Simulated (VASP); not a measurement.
# A VASP study of MoH3 (PBEsol + D4): structure first, properties next, part 3 of 5

What structure does MoH3 take at this level, and what are its properties? The cell is generated by rule, not measured, and may not be a known phase. The atoms of the start are displaced at random from the sites of a P-3m1 cell.

VASP 6.6.1; PBEsol with D4; plane waves and PAW (H, Mo_sv); invented cell.

Still holding for the runs below: This run has no spin polarisation. Its electron count is odd, so without a moment it is a metal by construction.

So far. Step 3 (Relaxing cell and atoms (PBEsol + D4)): It ends with a largest force of 0.005 eV/Å and a pressure of 0.00 GPa. Step 4 (Single point with fields (PBEsol + D4)): The pressure is 0.01 GPa and the largest force 0.000 eV/Å.

## (5) Bands along the symmetry lines (PBEsol + D4)

The mesh alone shows little of the dispersion and can miss band extrema, so KPOINTS_OPT adds a path through the symmetry points after the self-consistent cycle.

INCAR

```
SYSTEM = MoH3
PREC = Accurate
ENCUT = 400
EDIFF = 1E-06
NELM = 100
ISMEAR = -1
SIGMA = 0.05
LREAL = .FALSE.
ALGO = Normal
GGA = PS
IVDW = 13
NBANDS = 22
LORBIT = 11
LWAVE = .FALSE.
LCHARG = .FALSE.
KPAR = 2
```

POSCAR

```
MoH3
1.0
    2.8621239200      0.0000000000      0.0000000000
   -1.4310619600      2.4786720200      0.0000000000
    0.0000000000      0.0000000000      3.7098407600
H Mo
3 1
Direct
    0.6666666670      0.3333333330      0.7395380010
    0.3333333330      0.6666666670      0.2604619990
    0.0000000000      0.0000000000      0.0000000000
    0.0000000000      0.0000000000      0.5000000000
```

KPOINTS

```
Automatic mesh
0
Gamma
11 11 7
0 0 0
```

KPOINTS_OPT

```
Line mode
16
Line-mode
Reciprocal
  0.00000000   0.00000000   0.00000000 GAMMA
  0.50000000   0.00000000   0.00000000 M

  0.50000000   0.00000000   0.00000000 M
  0.33333333   0.33333333   0.00000000 K

  0.33333333   0.33333333   0.00000000 K
  0.00000000   0.00000000   0.00000000 GAMMA

  0.00000000   0.00000000   0.00000000 GAMMA
  0.00000000   0.00000000   0.50000000 A

  0.00000000   0.00000000   0.50000000 A
  0.50000000   0.00000000   0.50000000 L

  0.50000000   0.00000000   0.50000000 L
  0.33333333   0.33333333   0.50000000 H

  0.33333333   0.33333333   0.50000000 H
  0.00000000   0.00000000   0.50000000 A

  0.50000000   0.00000000   0.50000000 L
  0.50000000   0.00000000   0.00000000 M

  0.33333333   0.33333333   0.00000000 K
  0.33333333   0.33333333   0.50000000 H
```

The projector-augmented-wave data sets are H and Mo_sv (PBE family, release 64).

Run with:

```console
$ mpirun -np 2 vasp_std
```

Log:

```text
[... set-up lines as in an earlier step ...]
 entering main loop
       N       E                     dE             d eps       ncg     rms          rms(c)
DAV:   1     0.115109240324E+03    0.11511E+03   -0.75542E+03  4254   0.589E+02
DAV:   2    -0.205494458190E+02   -0.13566E+03   -0.13083E+03  4748   0.233E+02
DAV:   3    -0.227860663672E+02   -0.22366E+01   -0.22267E+01  4994   0.297E+01
DAV:   4    -0.227926526732E+02   -0.65863E-02   -0.65862E-02  4442   0.173E+00
DAV:   5    -0.227927014005E+02   -0.48727E-04   -0.48727E-04  5048   0.120E-01    0.244E+01
DAV:   6    -0.212938267201E+02    0.14989E+01   -0.13870E+00  4634   0.113E+01    0.533E+00
DAV:   7    -0.212038182534E+02    0.90008E-01   -0.13136E-01  4790   0.220E+00    0.155E+00
DAV:   8    -0.211832318765E+02    0.20586E-01   -0.17895E-02  4640   0.107E+00    0.199E-01
DAV:   9    -0.211832031853E+02    0.28691E-04   -0.11065E-03  4652   0.218E-01    0.103E-01
DAV:  10    -0.211832302778E+02   -0.27093E-04   -0.99562E-05  4796   0.707E-02    0.305E-02
DAV:  11    -0.211832296725E+02    0.60536E-06   -0.42476E-06  4664   0.120E-02
   1 F= -.21737099E+02 E0= -.21733081E+02  d E =-.803580E-02
 Start KPOINTS_OPT (optional k-point list driver)
k-point batch [1-94\144]
       N       E                     dE             ncg
DAV:   1    -0.105149960676E+05   -0.50850E+05     4200
DAV:   2    -0.229657090925E+05   -0.12451E+05     4790
DAV:   3    -0.231580649438E+05   -0.19236E+03     5002
DAV:   4    -0.231586787563E+05   -0.61381E+00     4490
DAV:   5    -0.231586836703E+05   -0.49140E-02     4954
DAV:   6    -0.231586837404E+05   -0.70109E-04     4436
DAV:   7    -0.231586837415E+05   -0.11332E-05     3670
DAV:   8    -0.231586837417E+05   -0.12714E-06     2830
k-point batch [95-144\144]
       N       E                     dE             ncg
DAV:   1     0.141744105475E+05   -0.36645E+05     2264
DAV:   2     0.763559419018E+04   -0.65388E+04     2536
DAV:   3     0.753203534062E+04   -0.10356E+03     2668
DAV:   4     0.753169600446E+04   -0.33934E+00     2356
DAV:   5     0.753169327111E+04   -0.27334E-02     2680
DAV:   6     0.753169323278E+04   -0.38327E-04     2296
DAV:   7     0.753169323218E+04   -0.59356E-06     1930
```

Run time: 22 s. Hardware: 2 MPI ranks of AMD EPYC 7R43, shared host; peak memory 0.27 GiB.

OUTCAR, selected parts (step 5):

```text
   k-points           NKPTS =     94   k-points in BZ     NKDIM =     94   number of bands    NBANDS=     22

   NELECT =      17.0000    total number of electrons

 E-fermi :   7.5158

 k-point     1 :       0.0000    0.0000    0.0000
  band No.  band energies     occupation
    ...
      5      -3.0619      2.00000
      6       1.7217      2.00000
      7       5.6642      2.00000
      8       6.3411      2.00000
      9       6.3411      2.00000
     10       9.1257      0.00000
     11       9.1257      0.00000
     12      17.0320      0.00000
     13      17.5822      0.00000
     14      19.5772      0.00000
    ...

  DFT-D4 for vdW energy calculation

  Edisp (eV):   -0.55387

  Total      -0.00344    -0.00344    -0.01729     0.00000    -0.00000     0.00000
  in kB      -0.20947    -0.20947    -1.05245     0.00000    -0.00000     0.00000
  external pressure =       -0.49 kB  Pullay stress =        0.00 kB

 POSITION                                       TOTAL-FORCE (eV/Angst)
 -----------------------------------------------------------------------------------
      1.43106      0.82622      2.74357         0.000000      0.000000     -0.000383
     -0.00000      1.65245      0.96627        -0.000000      0.000000      0.000383
      0.00000      0.00000      0.00000         0.000000      0.000000      0.000000
      0.00000      0.00000      1.85492         0.000000      0.000000      0.000000
 -----------------------------------------------------------------------------------
    total drift:                               -0.000000     -0.000000      0.000000

  FREE ENERGIE OF THE ION-ELECTRON SYSTEM (eV)
  ---------------------------------------------------
  free  energy   TOTEN  =       -21.7370990167 eV

  energy  without entropy=      -21.7290632196  energy(sigma->0) =      -21.73308112

[... 8 parts as in an earlier step ...]

[... 8 further parts left out ...]
```

Spin-orbit coupling is off here; it would split degenerate levels.

Numbers from this step:

```
SCF cycles : 11
bands      : 22
pressure   : -0.04905 GPa
```

Electronic bands along the path, in eV, zero at the Fermi level; # counts the bands kept:

```csv
point,#2,#3,#4,#5,#6,#7,#8
Γ,-5.79,-1.85,-1.17,-1.17,1.61,1.61,9.52
M,-5.39,-4.33,-3.00,0.67,3.40,5.86,7.50
K,-5.72,-5.42,-1.35,-1.35,4.11,4.11,4.85
Γ,-5.79,-1.85,-1.17,-1.17,1.61,1.61,9.52
A,-7.62,-1.11,-1.11,-0.69,1.25,1.25,2.89
L,-3.96,-3.82,-1.45,0.11,0.78,3.41,7.30
H,-5.93,-1.99,-1.87,-1.87,0.83,6.14,6.14
A,-7.62,-1.11,-1.11,-0.69,1.25,1.25,2.89
jump to L,-3.96,-3.82,-1.45,0.11,0.78,3.41,7.30
M,-5.39,-4.33,-3.00,0.67,3.40,5.86,7.50
jump to K,-5.72,-5.42,-1.35,-1.35,4.11,4.11,4.85
H,-5.93,-1.99,-1.87,-1.87,0.83,6.14,6.14
```

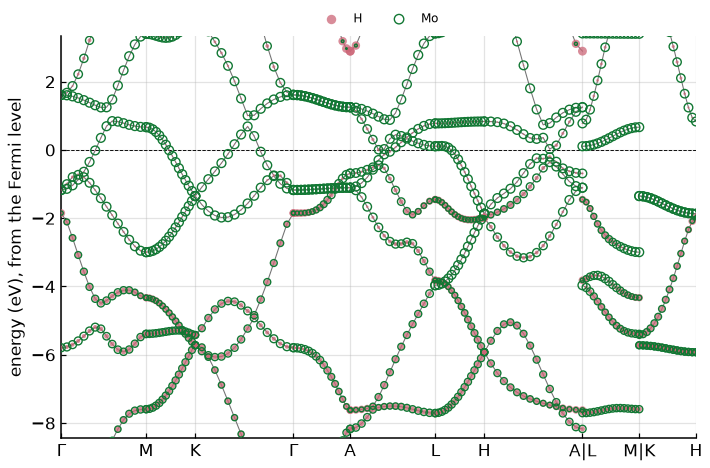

Electronic bands along the path; dots are coloured as in the legend, and their area grows with the weight.

There is no gap at this level.

## (6) Density of states (PBEsol + D4)

A density of states needs more k-points than a total energy; ISMEAR = -5 takes tetrahedra, and LORBIT projects the states on the PAW spheres. The mesh is finer than in the run before.

Edit INCAR of step 5 so:

```diff
@@ -5,3 +5,3 @@
 NELM = 100
-ISMEAR = -1
+ISMEAR = -5
 SIGMA = 0.05
@@ -16 +16,2 @@
 KPAR = 2
+NEDOS = 2001
```

POSCAR is that of step 5.

KPOINTS

```
Automatic mesh
0
Gamma
16 16 11
0 0 0
```

Run with:

```console
$ mpirun -np 2 vasp_std
```

Log:

```text
[... set-up lines as in an earlier step ...]
 entering main loop
       N       E                     dE             d eps       ncg     rms          rms(c)
DAV:   1     0.111355017702E+03    0.11136E+03   -0.75807E+03 12820   0.590E+02
DAV:   2    -0.206693871996E+02   -0.13202E+03   -0.12750E+03 14598   0.230E+02
DAV:   3    -0.227755407105E+02   -0.21062E+01   -0.20963E+01 15194   0.289E+01
DAV:   4    -0.227816632198E+02   -0.61225E-02   -0.61223E-02 13506   0.169E+00
DAV:   5    -0.227817073326E+02   -0.44113E-04   -0.44113E-04 15294   0.116E-01    0.244E+01
DAV:   6    -0.212759625474E+02    0.15057E+01   -0.14142E+00 14058   0.114E+01    0.531E+00
DAV:   7    -0.211851066611E+02    0.90856E-01   -0.13287E-01 14508   0.221E+00    0.156E+00
DAV:   8    -0.211657447421E+02    0.19362E-01   -0.15736E-02 14034   0.978E-01    0.237E-01
DAV:   9    -0.211656059494E+02    0.13879E-03   -0.99705E-04 14172   0.210E-01    0.111E-01
DAV:  10    -0.211656078228E+02   -0.18735E-05   -0.98062E-05 14442   0.762E-02    0.285E-02
DAV:  11    -0.211656100918E+02   -0.22689E-05   -0.51687E-06 14454   0.150E-02    0.705E-03
DAV:  12    -0.211656112893E+02   -0.11975E-05   -0.61527E-07 11578   0.652E-03    0.151E-03
DAV:  13    -0.211656112849E+02    0.44058E-08   -0.84204E-08  6810   0.199E-03
   1 F= -.21719481E+02 E0= -.21719481E+02  d E =0.000000E+00
 -----------------------------------------------------------------------------
|                                                                             |
|           W    W    AA    RRRRR   N    N  II  N    N   GGGG   !!!           |
|           W    W   A  A   R    R  NN   N  II  NN   N  G    G  !!!           |
|           W    W  A    A  R    R  N N  N  II  N N  N  G       !!!           |
|           W WW W  AAAAAA  RRRRR   N  N N  II  N  N N  G  GGG   !            |
|           WW  WW  A    A  R   R   N   NN  II  N   NN  G    G                |
|           W    W  A    A  R    R  N    N  II  N    N   GGGG   !!!           |
|                                                                             |
|     Tetrahedron method does not include variations of the Fermi             |
|     occupations, so forces and stress will be inaccurate. We suggest        |
|     using a different smearing scheme ISMEAR = 1 or 2 for metals in         |
|     relaxations.                                                            |
|                                                                             |
 -----------------------------------------------------------------------------
```

It took 39 s on 2 MPI ranks; peak memory 0.37 GiB; 75 s of CPU time.

From OUTCAR (step 6):

```text
   k-points           NKPTS =    285   k-points in BZ     NKDIM =    285   number of bands    NBANDS=     22

   NELECT =      17.0000    total number of electrons

 E-fermi :   7.5228

 k-point     1 :       0.0000    0.0000    0.0000
  band No.  band energies     occupation
    ...
      5      -3.0597      2.00000
      6       1.7201      2.00000
      7       5.6586      2.00000
      8       6.3139      2.00000
      9       6.3139      2.00000
     10       9.1182      0.00000
     11       9.1182      0.00000
     12      17.0391      0.00000
     13      17.5725      0.00000
     14      19.5804      0.00000
    ...

  DFT-D4 for vdW energy calculation

  Edisp (eV):   -0.55387

  Total       0.02940     0.02940     0.00021     0.00000     0.00000    -0.00000
  in kB       1.78962     1.78962     0.01260     0.00000     0.00000    -0.00000
  external pressure =        1.20 kB  Pullay stress =        0.00 kB

 POSITION                                       TOTAL-FORCE (eV/Angst)
 -----------------------------------------------------------------------------------
      1.43106      0.82622      2.74357        -0.000000     -0.000000      0.028401
     -0.00000      1.65245      0.96627         0.000000      0.000000     -0.028401
      0.00000      0.00000      0.00000         0.000000      0.000000      0.000000
      0.00000      0.00000      1.85492         0.000000      0.000000      0.000000
 -----------------------------------------------------------------------------------
    total drift:                               -0.000000     -0.000000      0.000000

  FREE ENERGIE OF THE ION-ELECTRON SYSTEM (eV)
  ---------------------------------------------------
  free  energy   TOTEN  =       -21.7194806291 eV

  energy  without entropy=      -21.7194806291  energy(sigma->0) =      -21.71948063

[... 6 parts as in an earlier step ...]

[... 10 further parts left out ...]
```

With tetrahedra the forces and stress of a metal are not exact derivatives of the energy.

This step gave:

```
SCF cycles             : 13
irreducible k-points   : 285
free energy (TOTEN)    : -21.72 eV
Fermi energy           : 7.523 eV
pressure               : 0.1197 GPa
DOS at the Fermi level : 1.303 states/eV/cell
```

The density of states has structure finer than the step of the table below, so its rows give means over 2 eV, whole bins alone (the curve runs from -12.0 to 7.95 eV). Peaks (eV: height): total -5.6: 1.82, -2.0: 1.99, 0.3: 1.91, 1.0: 1.98; Mo d -0.9: 1.12, 0.3: 1.60, 1.0: 1.66, 3.3: 1.39; H s -7.5: 0.386, -5.6: 0.472, -4.3: 0.421, 7.0: 0.353; Mo p -5.6: 0.0874, -4.3: 0.114, -3.0: 0.0498, -2.0: 0.0862.

States under -12.0 eV and over 8.0 eV are left out. Density of states against energy, zero at the Fermi level; means over each step; values in states/eV/cell:

```csv
energy (eV),total,Mo d,H s,Mo p
-10,0.106,0.00118,0.0275,0.00216
-8,0.729,0.166,0.193,0.0227
-6,1.00,0.336,0.258,0.0436
-4,1.01,0.412,0.223,0.0540
-2,1.13,0.680,0.101,0.0381
0,1.24,0.994,0.0160,0.0157
2,0.926,0.738,0.0315,0.0200
4,0.716,0.476,0.0614,0.0264
6,0.799,0.353,0.151,0.0166
```

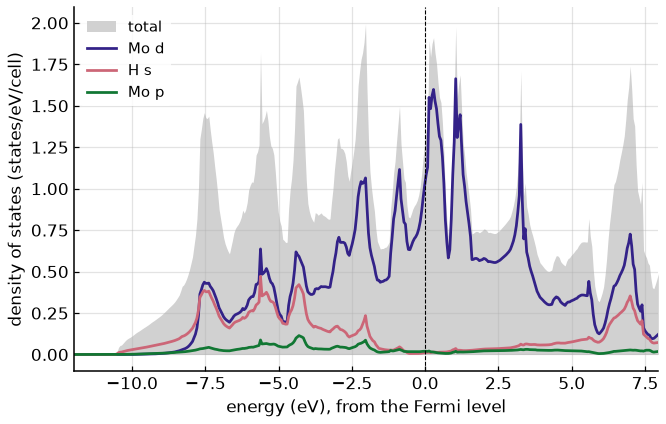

Density of states, plotted against energy.

The finer mesh and the other smearing move the Fermi level by +0.01 eV from the 11×11×7 run, a small shift, which tests the Fermi level alone. Of the states within 0.3 eV of the Fermi level, the largest shares in the PAW spheres are Mo d 81 %. The rest lies in smaller channels or between the spheres.

## (7) Volume scan with PBEsol + D4

An equation of state needs energies on both sides of the minimum, all on one mesh and cutoff.

INCAR

```
SYSTEM = MoH3
PREC = Accurate
ENCUT = 400
EDIFF = 1E-06
NELM = 100
ISMEAR = -1
SIGMA = 0.05
LREAL = .FALSE.
ALGO = Normal
GGA = PS
IVDW = 13
NBANDS = 14
LORBIT = 11
LWAVE = .FALSE.
LCHARG = .FALSE.
KPAR = 2
ISIF = 2
```

POSCAR

```
MoH3
1.0
    2.8036968335      0.0000000000      0.0000000000
   -1.4018484167      2.4280726789      0.0000000000
    0.0000000000      0.0000000000      3.6341084740
H Mo
3 1
Direct
    0.6666666670      0.3333333330      0.7395380010
    0.3333333330      0.6666666670      0.2604619990
    0.0000000000      0.0000000000      0.0000000000
    0.0000000000      0.0000000000      0.5000000000
```

KPOINTS

```
Automatic mesh
0
Gamma
11 11 7
0 0 0
```

Run with:

```console
$ mpirun -np 2 vasp_std
```

Log:

```text
[... set-up lines as in an earlier step ...]
 entering main loop
       N       E                     dE             d eps       ncg     rms          rms(c)
DAV:   1     0.943016903716E+02    0.94302E+02   -0.85945E+03  2648   0.934E+02
DAV:   2    -0.210516322619E+02   -0.11535E+03   -0.11196E+03  3124   0.303E+02
DAV:   3    -0.226093694306E+02   -0.15577E+01   -0.15469E+01  3106   0.360E+01
DAV:   4    -0.226141392669E+02   -0.47698E-02   -0.47697E-02  3028   0.223E+00
DAV:   5    -0.226141741094E+02   -0.34843E-04   -0.34842E-04  3058   0.161E-01    0.276E+01
DAV:   6    -0.211934338152E+02    0.14207E+01   -0.25114E+00  2884   0.173E+01    0.650E+00
DAV:   7    -0.210882980287E+02    0.10514E+00   -0.18139E-01  3010   0.364E+00    0.201E+00
DAV:   8    -0.210667539957E+02    0.21544E-01   -0.33349E-02  2866   0.168E+00    0.175E-01
DAV:   9    -0.210667746981E+02   -0.20702E-04   -0.10442E-03  2866   0.258E-01    0.974E-02
DAV:  10    -0.210667898230E+02   -0.15125E-04   -0.13924E-04  3028   0.114E-01    0.278E-02
DAV:  11    -0.210667888781E+02    0.94491E-06   -0.88163E-06  2848   0.205E-02
   1 F= -.21656590E+02 E0= -.21653074E+02  d E =-.703204E-02
```

It took 8.8 s on 2 MPI ranks; peak memory 0.21 GiB; 16 s of CPU time.

From OUTCAR (step 7):

```text
   ENCUT  =  400.0 eV  29.40 Ry    5.42 a.u.   4.57  4.57  5.93*2*pi/ulx,y,z

   NELECT =      17.0000    total number of electrons

 E-fermi :   8.2727

 k-point     1 :       0.0000    0.0000    0.0000
  band No.  band energies     occupation
    ...
      5      -2.7339      2.00000
      6       2.1119      2.00000
      7       6.4093      2.00000
      8       6.9940      2.00000
      9       6.9940      2.00000
     10      10.0502      0.00000
     11      10.0502      0.00000
     12      18.4228      0.00000
     13      18.4872      0.00000
     14      20.9332      0.00000

  DFT-D4 for vdW energy calculation

  Edisp (eV):   -0.58980

  Total       2.33922     2.33922     1.79038     0.00000    -0.00000     0.00000
  in kB     151.49232   151.49232   115.94878     0.00000    -0.00000     0.00000
  external pressure =      139.64 kB  Pullay stress =        0.00 kB

 POSITION                                       TOTAL-FORCE (eV/Angst)
 -----------------------------------------------------------------------------------
      1.40185      0.80936      2.68756        -0.000000      0.000000      0.289509
     -0.00000      1.61872      0.94655         0.000000     -0.000000     -0.289509
      0.00000      0.00000      0.00000         0.000000      0.000000      0.000000
      0.00000      0.00000      1.81705         0.000000      0.000000      0.000000
 -----------------------------------------------------------------------------------
    total drift:                                0.000000      0.000000      0.000000

  FREE ENERGIE OF THE ION-ELECTRON SYSTEM (eV)
  ---------------------------------------------------
  free  energy   TOTEN  =       -21.6565900068 eV

  energy  without entropy=      -21.6495579653  energy(sigma->0) =      -21.65307399

[... 2 parts as in an earlier step ...]

[... 14 further parts left out ...]
```

The scan keeps the cell's shape and the fractional positions fixed.

Numbers from this step:

| Property | Result |
| --- | --- |
| SCF cycles | 11 |
| bands | 14 |
| irreducible k-points | 94 |
| free energy (TOTEN) | -21.66 eV |
| energy at zero smearing | -21.65 eV |
| Fermi energy | 8.273 eV |
| pressure | 13.96 GPa |

Force by atom:

```csv
atom,x (eV/Å),y (eV/Å),z (eV/Å),size
H1,0.000,0.000,0.290,0.290
H2,0.000,0.000,-0.290,0.290
H3,0.000,0.000,0.000,0.000
Mo4,0.000,0.000,0.000,0.000
```

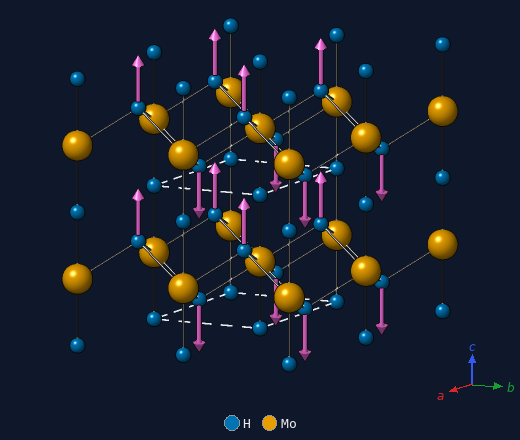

Force as arrows, the longest 0.290 eV/Å. 2×2×2 cells are drawn. Some periodic images of atoms are drawn too.

The pressure here is 13.96 GPa.

## Going back: too low a cutoff for the pressure

This study has ENCUT = 400 eV for its scan of the volume. The stress converges more slowly with the cutoff than energy differences do. VASP takes it at a fixed set of plane waves, and what an incomplete set leaves out, the Pulay stress, makes the pressure too low and a relaxed cell too small. VASP doesn't warn of that. The scan shows it: its pressures should equal -dE/dV of its own energies, but lie 1.5 GPa below on average.

The scan's 7 single points are repeated at higher cutoffs. Changes from the first run's INCAR to the rerun's:

```diff
-ENCUT = 400
+ENCUT = 880
```

Started by `mpirun -np 2 vasp_std`, the last run ends with:

```text
DAV:  10    -0.211864112454E+02   -0.27070E-04   -0.16558E-04  3088   0.125E-01    0.244E-02
DAV:  11    -0.211864098518E+02    0.13936E-05   -0.11582E-05  2752   0.239E-02    0.135E-02
DAV:  12    -0.211864105687E+02   -0.71685E-06   -0.18865E-06  2870   0.134E-02
   1 F= -.21709104E+02 E0= -.21704600E+02  d E =-.900804E-02
```

The runs side by side (E is the free energy, in a Birch-Murnaghan fit):

| run | ENCUT (eV) | pressure less -dE/dV (GPa) | volume at zero pressure (Å³/atom) | volume at the energy's minimum (Å³/atom) | wall time |
| --- | --- | --- | --- | --- | --- |
| first runs | 400 | -1.48 | 6.580 | 6.630 | 68 s on 2 ranks, 7 runs |
| the same again | 400 | -1.48 | 6.580 | 6.630 | 94 s on 2 ranks, 7 runs |
| test | 520 | -0.26 | 6.620 | 6.628 | 2.6 min on 2 ranks, 7 runs |
| test | 680 | -0.07 | 6.626 | 6.628 | 2.3 min on 2 ranks, 7 runs |
| rerun | 880 | -0.03 | 6.627 | 6.628 | 3.4 min on 2 ranks, 7 runs |

The last two rows agree within 0.001 Å³/atom and 0.04 GPa, so the tabulated values have converged to about that. From 880 eV on, VASP warns "PSMAXN for non-local potential too small": the cutoff passes the end of the projectors' tables, which is a reason not to raise it further than needed. The first runs were on 2 MPI ranks of AMD EPYC 7R43 (Zen 3), shared host. The later ones used another build of VASP 6.6.1, on AMD EPYC (Zen 3 and Zen 4) in virtual machines on shared hosts, so their times compare only roughly.

At the higher cutoff the two pressures agree within 0.04 GPa on average. The volume at zero pressure goes from 6.580 to 6.627 Å³/atom, while the volume at the energy's minimum goes from 6.630 to 6.628 Å³/atom. So pressures above at the first cutoff are too low by about 1.4 GPa, and a cell relaxed on them is too small by about 0.7 % in volume. The properties computed on that cell weren't redone in this section.

[end of part 3 of 5]

[Lines on the potential files, build, host, timing and source positions are cut from VASP's logs without a mark.]

[Logs are printed without paths, hosts, clocks, repeated set-up lines and the standing remarks that a program may print on its own settings, such as how far it seeks lower states.]

[Hosts, paths, dates, database ids (printed as entryN), source tags and the programs' standing remarks are cut or masked in the printed files.]
